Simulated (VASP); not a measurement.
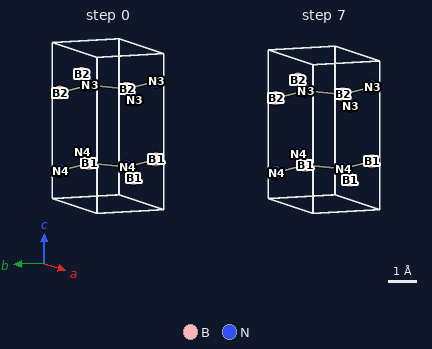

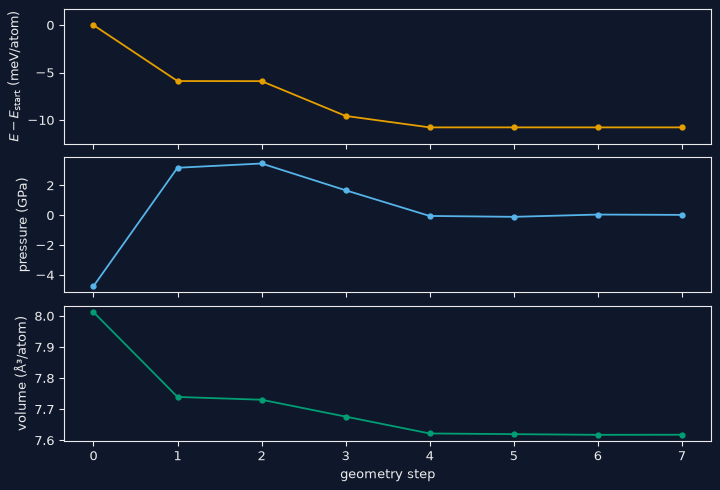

First and last geometry of a relaxation of solid BN (set up in P6_3/mmc), with the history of the run. The picture is a ball-and-stick view of the cell of the calculation, seen from a free direction.

The run lets cell and atoms move.

All numbers below come from Kohn-Sham DFT of a periodic cell, PBE with D3(BJ), VASP PAW PBE potentials, recommended (VASP).

The input:
```
SYSTEM = BN
PREC = Accurate ; ENCUT = 350
EDIFF = 1E-7 ; ISMEAR = 0
SIGMA = 0.02 ; LREAL = .False.
LASPH = .True. ; NELM = 60
ALGO = Normal ; ISIF = 3
LWAVE = .False. ; LCHARG = .False.
GGA = PE ; IVDW = 12
IBRION = 2 ; NSW = 80
EDIFFG = -0.002 ; KPAR = 4
```

Command:
```bash
cat potpaw_PBE.64/B/POTCAR potpaw_PBE.64/N/POTCAR > POTCAR
mpirun -np 4 vasp_std > vasp.out
```

What do the curves and the structures tell?

It converged. The energy falls by 10.8 meV per atom in 7 geometry steps. All forces vanish by symmetry, so only the cell relaxes. Pressure: −4.75 GPa at the start and 0.03 GPa at the end. The atoms keep their places relative to the cell (all moves are under 0.005 Å). The volume changes by −4.9 %, with a = b 2.489 → 2.487 Å (−0.1 %), c 5.974 → 5.691 Å (−4.7 %). The space group stays P6_3/mmc (No. 194).

The PBE+D3(BJ) cell relaxation behind this (4 atoms in its input) took 31 s on 4 MPI ranks of Intel Xeon Platinum 8259CL (Skylake/Cascade Lake). The host was shared, so the time is rough.

Follow-up:

There is a fault in the input of the VASP run above. ENCUT = 350 eV lies below the default cutoff (ENMAX) of the N potential. An incomplete basis shows most in the stress, where it acts as a false pressure (Pulay stress), and so also in a relaxed cell. The usual choice for stresses is about 1.3 times the largest ENMAX.

So the calculation was run again with this line in the INCAR, all else as before:

```
ENCUT = 520
```

|  | first run | second run |
| --- | --- | --- |
| relaxed volume per atom (Å³) | 7.62 | 8.78 |
| relaxed length of the first cell vector (Å) | 2.487 | 2.507 |
| relaxed length of the third cell vector (Å) | 5.691 | 6.457 |
| gap on the k mesh (eV) | 4.07 | 4.23 |

With the change the relaxed volume per atom grows by 1.16 Å³ (15 %) and the gap rises by 0.16 eV. As far as this setting goes, the second run's values are the better ones. But the second run ends far from its input cell, whose plane waves it kept, so it should be relaxed again from there. The other settings and the input cell are as before, and weren't tested.

Both runs used VASP 6.6.1, the later one in a build with local bug fixes that don't change this comparison. The second took 89 s on one core of an Intel Xeon 6975P-C, on a shared host.
